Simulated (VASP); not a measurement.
Geometry relaxation of Ge (part 6 of 6)

The same run, continued: Ge (4 atoms in the cell); Kohn-Sham DFT of a periodic cell, LDA, VASP PAW LDA potentials, recommended, no spin polarisation (VASP 6.6.1); cutoff 220 eV, 3×2×3 k-mesh, Gaussian smearing of 0.02 eV. The structure was built on a prototype by a generator; it need not be a known phase.

Geometry of the input (Å; fractional positions):
```
4.0937  0.0000  -0.0000
0.0000  5.7894  0.0000
0.0000  0.0000  3.9176
Ge 0.0000  0.0000  0.0000
Ge 0.5000  0.5000  0.5000
Ge 0.0000  0.2500  0.5000
Ge 0.5000  0.7500  0.0000
```

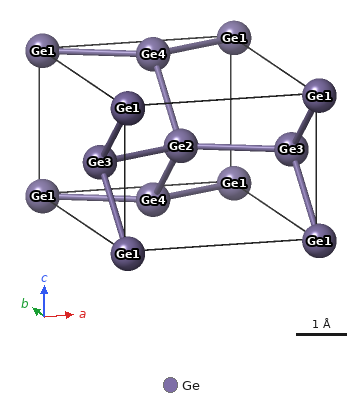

**Figure 1.** The geometry at step 18, counting from 0 (ball-and-stick view of the cell of the calculation, seen slightly off an axis; atoms are numbered from 1 in the order of the input).

**Parts of OUTCAR, continued**
```
 k-point     2 :       0.3333    0.0000    0.0000
  band No.  band energies     occupation
      1     -18.2349      2.00000
      2     -18.1955      2.00000
      3     -18.1881      2.00000
      4     -18.1293      2.00000
      5     -18.1125      2.00000
      6     -18.1092      2.00000
      7     -18.0136      2.00000
      8     -17.9864      2.00000
      9     -17.9770      2.00000
     10     -17.9388      2.00000
     11     -17.8866      2.00000
     12     -17.8796      2.00000
     13     -17.8650      2.00000
     14     -17.8430      2.00000
     15     -17.7743      2.00000
     16     -17.7440      2.00000
     17     -17.7437      2.00000
     18     -17.7265      2.00000
     19     -17.6190      2.00000
     20     -17.5984      2.00000
     21      -6.4752      2.00000
     22      -4.2016      2.00000
     23      -2.5684      2.00000
     24       0.4409      2.00000
     25       0.9378      2.00000
     26       3.0979      2.00000
     27       9.6862      0.00000
     28      10.3624      0.00000
     29      11.4071      0.00000
     30      11.7180      0.00000
     31      11.8940      0.00000
     32      13.5362      0.00000
     33      13.6640      0.00000

 k-point     3 :       0.0000    0.5000    0.0000
  band No.  band energies     occupation
      1     -18.2003      2.00000
      2     -18.2003      2.00000
      3     -18.1046      2.00000
      4     -18.1046      2.00000
      5     -18.0503      2.00000
      6     -18.0503      2.00000
      7     -18.0271      2.00000
      8     -18.0271      2.00000
      9     -17.9755      2.00000
     10     -17.9755      2.00000
     11     -17.8718      2.00000
     12     -17.8718      2.00000
     13     -17.8054      2.00000
     14     -17.8054      2.00000
     15     -17.7744      2.00000
     16     -17.7744      2.00000
     17     -17.7698      2.00000
     18     -17.7698      2.00000
     19     -17.7305      2.00000
     20     -17.7305      2.00000
     21      -6.3176      2.00000
     22      -6.3176      2.00000
     23       1.2154      2.00000
     24       1.2154      2.00000
     25       3.0466      2.00000
     26       3.0466      2.00000
     27       6.7055      2.00000
     28       6.7055      2.00000
     29       9.8815      0.00000
     30       9.8815      0.00000
     31      13.0536      0.00000
     32      13.0536      0.00000
     33      13.0794      0.00000

 k-point     4 :       0.3333    0.5000    0.0000
  band No.  band energies     occupation
      1     -18.2135      2.00000
      2     -18.2135      2.00000
      3     -18.1569      2.00000
      4     -18.1569      2.00000
      5     -18.1154      2.00000
      6     -18.1154      2.00000
      7     -18.0367      2.00000
      8     -18.0367      2.00000
      9     -18.0007      2.00000
     10     -18.0007      2.00000
     11     -17.8856      2.00000
     12     -17.8856      2.00000
     13     -17.8593      2.00000
     14     -17.8593      2.00000
     15     -17.7502      2.00000
     16     -17.7502      2.00000
     17     -17.6911      2.00000
     18     -17.6911      2.00000
     19     -17.6705      2.00000
     20     -17.6705      2.00000
     21      -5.5828      2.00000
     22      -5.5828      2.00000
     23      -1.6589      2.00000
     24      -1.6589      2.00000
     25       3.9683      2.00000
     26       3.9683      2.00000
     27       8.6600      0.00000
     28       8.6600      0.00000
     29      10.4916      0.00000
     30      10.4916      0.00000
     31      11.4389      0.00000
     32      11.4389      0.00000
     33      14.8988      0.00000

 k-point     5 :       0.0000    0.0000    0.3333
  band No.  band energies     occupation
      1     -18.1536      2.00000
      2     -18.1440      2.00000
      3     -18.1208      2.00000
      4     -18.1140      2.00000
      5     -18.0926      2.00000
      6     -18.0889      2.00000
      7     -18.0214      2.00000
      8     -17.9916      2.00000
      9     -17.9847      2.00000
     10     -17.9504      2.00000
     11     -17.8841      2.00000
     12     -17.8695      2.00000
     13     -17.8628      2.00000
     14     -17.8012      2.00000
     15     -17.7915      2.00000
     16     -17.7689      2.00000
     17     -17.7363      2.00000
     18     -17.7357      2.00000
     19     -17.7101      2.00000
     20     -17.6767      2.00000
     21      -5.5304      2.00000
     22      -2.4732      2.00000
     23      -1.0041      2.00000
     24       2.0142      2.00000
     25       3.5808      2.00000
     26       4.5575      2.00000
     27       4.8062      2.00000
     28       5.5317      2.00000
     29       7.0243      2.00000
     30       7.7617      2.00000
     31       8.9403      0.00000
     32      11.0473      0.00000
     33      11.9733      0.00000

 k-point     6 :       0.3333    0.0000    0.3333
  band No.  band energies     occupation
      1     -18.2067      2.00000
      2     -18.1875      2.00000
      3     -18.1743      2.00000
      4     -18.1551      2.00000
      5     -18.1077      2.00000
      6     -18.1005      2.00000
      7     -18.0446      2.00000
      8     -17.9895      2.00000
      9     -17.9812      2.00000
     10     -17.9307      2.00000
     11     -17.9068      2.00000
     12     -17.8797      2.00000
     13     -17.8756      2.00000
     14     -17.8427      2.00000
     15     -17.7859      2.00000
     16     -17.7853      2.00000
     17     -17.7036      2.00000
     18     -17.6768      2.00000
     19     -17.6412      2.00000
     20     -17.6328      2.00000
     21      -4.6412      2.00000
     22      -2.3174      2.00000
     23      -1.5058      2.00000
     24       1.4136      2.00000
     25       2.6078      2.00000
     26       2.8367      2.00000
     27       4.2016      2.00000
     28       4.6009      2.00000
     29       7.1908      2.00000
     30       9.3215      0.00000
     31       9.3960      0.00000
     32      11.1438      0.00000
     33      12.2687      0.00000

 k-point     7 :       0.0000    0.5000    0.3333
  band No.  band energies     occupation
      1     -18.1426      2.00000
      2     -18.1426      2.00000
      3     -18.1004      2.00000
      4     -18.1004      2.00000
      5     -18.0862      2.00000
      6     -18.0862      2.00000
      7     -18.0208      2.00000
      8     -18.0208      2.00000
      9     -17.9710      2.00000
     10     -17.9710      2.00000
     11     -17.8879      2.00000
     12     -17.8879      2.00000
     13     -17.8154      2.00000
     14     -17.8154      2.00000
     15     -17.7595      2.00000
     16     -17.7595      2.00000
     17     -17.7554      2.00000
     18     -17.7554      2.00000
     19     -17.6955      2.00000
     20     -17.6955      2.00000
     21      -4.5534      2.00000
     22      -4.5534      2.00000
     23       1.3794      2.00000
     24       1.3794      2.00000
     25       4.0597      2.00000
     26       4.0597      2.00000
     27       4.3811      2.00000
     28       4.3811      2.00000
     29       8.4677      0.00000
     30       8.4677      0.00000
     31       9.2728      0.00000
     32       9.2728      0.00000
     33      12.5045      0.00000

 k-point     8 :       0.3333    0.5000    0.3333
  band No.  band energies     occupation
      1     -18.1961      2.00000
      2     -18.1961      2.00000
      3     -18.1734      2.00000
      4     -18.1734      2.00000
      5     -18.0854      2.00000
      6     -18.0854      2.00000
      7     -18.0214      2.00000
      8     -18.0214      2.00000
      9     -17.9462      2.00000
     10     -17.9462      2.00000
     11     -17.9183      2.00000
     12     -17.9183      2.00000
     13     -17.8789      2.00000
     14     -17.8789      2.00000
     15     -17.8152      2.00000
     16     -17.8152      2.00000
     17     -17.6639      2.00000
     18     -17.6639      2.00000
     19     -17.6521      2.00000
     20     -17.6521      2.00000
     21      -3.7922      2.00000
     22      -3.7922      2.00000
     23      -0.2246      2.00000
     24      -0.2246      2.00000
     25       2.9582      2.00000
     26       2.9582      2.00000
     27       4.9177      2.00000
     28       4.9177      2.00000
     29       8.3788      0.00000
     30       8.3788      0.00000
     31      10.6751      0.00000
     32      10.6751      0.00000
     33      13.1121      0.00000

------------------------ aborting loop because EDIFF is reached ----------------------------------------

  FORCE on cell =-STRESS in cart. coord.  units (eV):
  Direction    XX          YY          ZZ          XY          YZ          ZX
  --------------------------------------------------------------------------------------
  -------------------------------------------------------------------------------------
  Total       -0.5740469    -11.0288834     -0.0085853      0.0000000      0.0000000      0.0000000
  in kB      -13.1599865   -252.8364001     -0.1968165      0.0000000      0.0000000      0.0000000
  external PRESSURE =     -88.7310677 kB  Pullay stress =       0.0000000 kB

 VOLUME and BASIS-vectors are now :
 -----------------------------------------------------------------------------
  energy-cutoff  :      220.00
  volume of cell :       69.89
      direct lattice vectors                 reciprocal lattice vectors
     4.093726474  0.000000000  0.000000000     0.244276213  0.000000000  0.000000000
     0.000000000  5.789403500  0.000000000     0.000000000  0.172729367  0.000000000
     0.000000000  0.000000000  2.948831037     0.000000000  0.000000000  0.339117429

 POSITION                                       TOTAL-FORCE (eV/Angst)
 -----------------------------------------------------------------------------------
      4.09373      5.55403      0.00000         0.000000      0.004932      0.000000
      2.04686      2.65932      1.47442         0.000000      0.004932      0.000000
      0.00000      1.68273      1.47442         0.000000     -0.004932      0.000000
      2.04686      4.57743      0.00000         0.000000     -0.004932      0.000000
 -----------------------------------------------------------------------------------
    total drift:                               -0.000000      0.000000      0.000000

  FREE ENERGIE OF THE ION-ELECTRON SYSTEM (eV)
  ---------------------------------------------------
  free  energy   TOTEN  =       -20.6032696150 eV

  energy  without entropy=      -20.6032696150  energy(sigma->0) =      -20.60326961

 reached required accuracy - stopping structural energy minimisation
```

**CONTCAR**
```
Ge
   1.00000000000000
     4.0937264739000003    0.0000000000000000    0.0000000000000000
     0.0000000000000000    5.7894034999999997    0.0000000000000000
     0.0000000000000000    0.0000000000000000    2.9488310366256054
  Ge
     4
Direct
     1.0000000000000000    0.9593433336689945    0.0000000000000000
     0.5000000000000000    0.4593433336689946    0.5000000000000000
     0.0000000000000000    0.2906566663310054    0.5000000000000000
     0.5000000000000000    0.7906566663310055    0.0000000000000000

  0.00000000E+00  0.00000000E+00  0.00000000E+00
  0.00000000E+00  0.00000000E+00  0.00000000E+00
  0.00000000E+00  0.00000000E+00  0.00000000E+00
  0.00000000E+00  0.00000000E+00  0.00000000E+00
```

**Trajectory as extended XYZ (Å, eV, eV/Å), 19 of the 37 frames kept, from step=0 to step=36**
```
4
Lattice="4.0937 0.0000 0.0000 0.0000 5.7894 0.0000 0.0000 0.0000 3.9176" Properties=species:S:1:pos:R:3:forces:R:3 step=0 energy=-17.62015
Ge    0.0000    0.0000    0.0000    0.0000  -0.3982   0.0000
Ge    2.0469    2.8947    1.9588    0.0000  -0.3982   0.0000
Ge    0.0000    1.4474    1.9588    0.0000   0.3982   0.0000
Ge    2.0469    4.3421    0.0000    0.0000   0.3982   0.0000
4
Lattice="4.0937 0.0000 0.0000 0.0000 5.7894 0.0000 0.0000 0.0000 3.5255" Properties=species:S:1:pos:R:3:forces:R:3 step=2 energy=-18.89758
Ge    0.0000    5.7850    3.5255    0.0000  -2.1383   0.0000
Ge    2.0469    2.8903    1.7628    0.0000  -2.1383   0.0000
Ge    0.0000    1.4517    1.7628    0.0000   2.1383   0.0000
Ge    2.0469    4.3464    0.0000    0.0000   2.1383   0.0000
4
Lattice="4.0937 0.0000 0.0000 0.0000 5.7894 0.0000 0.0000 0.0000 3.3930" Properties=species:S:1:pos:R:3:forces:R:3 step=4 energy=-19.92164
Ge    4.0937    5.6870    0.0000    0.0000  -0.8722   0.0000
Ge    2.0469    2.7923    1.6965    0.0000  -0.8722   0.0000
Ge    0.0000    1.5498    1.6965    0.0000   0.8722   0.0000
Ge    2.0469    4.4445    0.0000    0.0000   0.8722   0.0000
4
Lattice="4.0937 0.0000 0.0000 0.0000 5.7894 0.0000 0.0000 0.0000 3.3429" Properties=species:S:1:pos:R:3:forces:R:3 step=6 energy=-20.04335
Ge    4.0937    5.6181    0.0000    0.0000   0.1723   0.0000
Ge    2.0469    2.7234    1.6715    0.0000   0.1723   0.0000
Ge    0.0000    1.6186    1.6715    0.0000  -0.1723   0.0000
Ge    2.0469    4.5133    0.0000    0.0000  -0.1723   0.0000
4
Lattice="4.0937 0.0000 0.0000 0.0000 5.7894 0.0000 0.0000 0.0000 3.0253" Properties=species:S:1:pos:R:3:forces:R:3 step=8 energy=-20.40981
Ge    4.0937    5.5638    0.0000    0.0000   0.2074   0.0000
Ge    2.0469    2.6691    1.5127    0.0000   0.2074   0.0000
Ge    0.0000    1.6729    1.5127    0.0000  -0.2074   0.0000
Ge    2.0469    4.5676    0.0000    0.0000  -0.2074   0.0000
4
Lattice="4.0937 0.0000 0.0000 0.0000 5.7894 0.0000 0.0000 0.0000 3.0341" Properties=species:S:1:pos:R:3:forces:R:3 step=10 energy=-20.54205
Ge    0.0000    5.5780    0.0000    0.0000  -0.4387   0.0000
Ge    2.0469    2.6833    1.5171    0.0000  -0.4387   0.0000
Ge    0.0000    1.6588    1.5171    0.0000   0.4387   0.0000
Ge    2.0469    4.5535    3.0341    0.0000   0.4387   0.0000
4
Lattice="4.0937 0.0000 0.0000 0.0000 5.7894 0.0000 0.0000 0.0000 3.0337" Properties=species:S:1:pos:R:3:forces:R:3 step=12 energy=-20.55426
Ge    0.0000    5.5672    0.0000    0.0000  -0.1108   0.0000
Ge    2.0469    2.6725    1.5168    0.0000  -0.1108   0.0000
Ge    0.0000    1.6696    1.5168    0.0000   0.1108   0.0000
Ge    2.0469    4.5643    0.0000    0.0000   0.1108   0.0000
4
Lattice="4.0937 0.0000 0.0000 0.0000 5.7894 0.0000 0.0000 0.0000 3.0336" Properties=species:S:1:pos:R:3:forces:R:3 step=14 energy=-20.55486
Ge    0.0000    5.5657    0.0000    0.0000  -0.0676   0.0000
Ge    2.0469    2.6710    1.5168    0.0000  -0.0676   0.0000
Ge    0.0000    1.6710    1.5168    0.0000   0.0676   0.0000
Ge    2.0469    4.5657    0.0000    0.0000   0.0676   0.0000
4
Lattice="4.0937 0.0000 0.0000 0.0000 5.7894 0.0000 0.0000 0.0000 3.0336" Properties=species:S:1:pos:R:3:forces:R:3 step=16 energy=-20.55496
Ge    0.0000    5.5654    0.0000    0.0000  -0.0567   0.0000
Ge    2.0469    2.6707    1.5168    0.0000  -0.0567   0.0000
Ge    0.0000    1.6714    1.5168    0.0000   0.0567   0.0000
Ge    2.0469    4.5661    0.0000    0.0000   0.0567   0.0000
4
Lattice="4.0937 0.0000 0.0000 0.0000 5.7894 0.0000 0.0000 0.0000 3.0336" Properties=species:S:1:pos:R:3:forces:R:3 step=18 energy=-20.55499
Ge    0.0000    5.5653    0.0000    0.0000  -0.0546   0.0000
Ge    2.0469    2.6706    1.5168    0.0000  -0.0546   0.0000
Ge    0.0000    1.6715    1.5168    0.0000   0.0546   0.0000
Ge    2.0469    4.5662    0.0000    0.0000   0.0546   0.0000
4
Lattice="4.0937 0.0000 0.0000 0.0000 5.7894 0.0000 0.0000 0.0000 3.0336" Properties=species:S:1:pos:R:3:forces:R:3 step=20 energy=-20.55499
Ge    0.0000    5.5652    0.0000    0.0000  -0.0540   0.0000
Ge    2.0469    2.6705    1.5168    0.0000  -0.0540   0.0000
Ge    0.0000    1.6715    1.5168    0.0000   0.0540   0.0000
Ge    2.0469    4.5662    0.0000    0.0000   0.0540   0.0000
4
Lattice="4.0937 0.0000 0.0000 0.0000 5.7894 0.0000 0.0000 0.0000 3.0336" Properties=species:S:1:pos:R:3:forces:R:3 step=22 energy=-20.55500
Ge    0.0000    5.5652    0.0000    0.0000  -0.0538   0.0000
Ge    2.0469    2.6705    1.5168    0.0000  -0.0538   0.0000
Ge    0.0000    1.6715    1.5168    0.0000   0.0538   0.0000
Ge    2.0469    4.5662    0.0000    0.0000   0.0538   0.0000
4
Lattice="4.0937 0.0000 0.0000 0.0000 5.7894 0.0000 0.0000 0.0000 3.0336" Properties=species:S:1:pos:R:3:forces:R:3 step=24 energy=-20.55500
Ge    0.0000    5.5652    0.0000    0.0000  -0.0537   0.0000
Ge    2.0469    2.6705    1.5168    0.0000  -0.0537   0.0000
Ge    0.0000    1.6715    1.5168    0.0000   0.0537   0.0000
Ge    2.0469    4.5662    0.0000    0.0000   0.0537   0.0000
4
Lattice="4.0937 0.0000 0.0000 0.0000 5.7894 0.0000 0.0000 0.0000 3.0336" Properties=species:S:1:pos:R:3:forces:R:3 step=26 energy=-20.55500
Ge    0.0000    5.5652    0.0000    0.0000  -0.0537   0.0000
Ge    2.0469    2.6705    1.5168    0.0000  -0.0537   0.0000
Ge    0.0000    1.6715    1.5168    0.0000   0.0537   0.0000
Ge    2.0469    4.5662    0.0000    0.0000   0.0537   0.0000
4
Lattice="4.0937 0.0000 0.0000 0.0000 5.7894 0.0000 0.0000 0.0000 3.0237" Properties=species:S:1:pos:R:3:forces:R:3 step=28 energy=-20.56510
Ge    0.0000    5.5650    0.0000    0.0000  -0.0787   0.0000
Ge    2.0469    2.6703    1.5119    0.0000  -0.0787   0.0000
Ge    0.0000    1.6717    1.5119    0.0000   0.0787   0.0000
Ge    2.0469    4.5664    0.0000    0.0000   0.0787   0.0000
4
Lattice="4.0937 0.0000 0.0000 0.0000 5.7894 0.0000 0.0000 0.0000 2.9346" Properties=species:S:1:pos:R:3:forces:R:3 step=30 energy=-20.59512
Ge    0.0000    5.5631    0.0000    0.0000  -0.3239   0.0000
Ge    2.0469    2.6684    1.4673    0.0000  -0.3239   0.0000
Ge    0.0000    1.6737    1.4673    0.0000   0.3239   0.0000
Ge    2.0469    4.5684    0.0000    0.0000   0.3239   0.0000
4
Lattice="4.0937 0.0000 0.0000 0.0000 5.7894 0.0000 0.0000 0.0000 2.9545" Properties=species:S:1:pos:R:3:forces:R:3 step=32 energy=-20.60066
Ge    0.0000    5.5611    0.0000    0.0000  -0.1891   0.0000
Ge    2.0469    2.6664    1.4773    0.0000  -0.1891   0.0000
Ge    0.0000    1.6757    1.4773    0.0000   0.1891   0.0000
Ge    2.0469    4.5704    0.0000    0.0000   0.1891   0.0000
4
Lattice="4.0937 0.0000 0.0000 0.0000 5.7894 0.0000 0.0000 0.0000 2.9495" Properties=species:S:1:pos:R:3:forces:R:3 step=34 energy=-20.60327
Ge    0.0000    5.5542    0.0000    0.0000   0.0020   0.0000
Ge    2.0469    2.6595    1.4748    0.0000   0.0020   0.0000
Ge    0.0000    1.6825    1.4748    0.0000  -0.0020   0.0000
Ge    2.0469    4.5772    0.0000    0.0000  -0.0020   0.0000
4
Lattice="4.0937 0.0000 0.0000 0.0000 5.7894 0.0000 0.0000 0.0000 2.9488" Properties=species:S:1:pos:R:3:forces:R:3 step=36 energy=-20.60327
Ge    4.0937    5.5540    0.0000    0.0000   0.0049   0.0000
Ge    2.0469    2.6593    1.4744    0.0000   0.0049   0.0000
Ge    0.0000    1.6827    1.4744    0.0000  -0.0049   0.0000
Ge    2.0469    4.5774    0.0000    0.0000  -0.0049   0.0000
```

The LDA cell relaxation behind this (4 atoms in its input) took 4.3 min (wall time) on one MPI rank of AMD EPYC 7R13 (Zen 3). Command: `mpirun -np 1 vasp_std > vasp.out`. The host was shared with other jobs.

A second look at the settings:

There is a fault in the input of the VASP run above. ENCUT = 220 eV lies below the default cutoff (ENMAX) of the Ge_d potential. An incomplete basis shows most in the stress, where it acts as a false pressure (Pulay stress), and so also in a relaxed cell. The usual choice for stresses is about 1.3 times the largest ENMAX.

So the calculation was run again with this line in the INCAR, and nothing else changed:

```
ENCUT = 410
```

|  | first run | second run |
| --- | --- | --- |
| relaxed volume per atom (Å³) | 17.47 | 23.60 |
| relaxed length of the third cell vector (Å) | 2.949 | 3.984 |

With the change the relaxed volume per atom grows by 6.13 Å³ (35 %). As far as this setting goes, the second run's values are the better ones. The other settings and the input cell are as before, and weren't tested. Both runs hold part of the cell fixed (LATTICE_CONSTRAINTS).

Both runs used VASP 6.6.1, the later one in a build with local bug fixes that don't change this comparison. The second took 39 s on one core of an Intel Xeon 6975P-C, on a shared host.
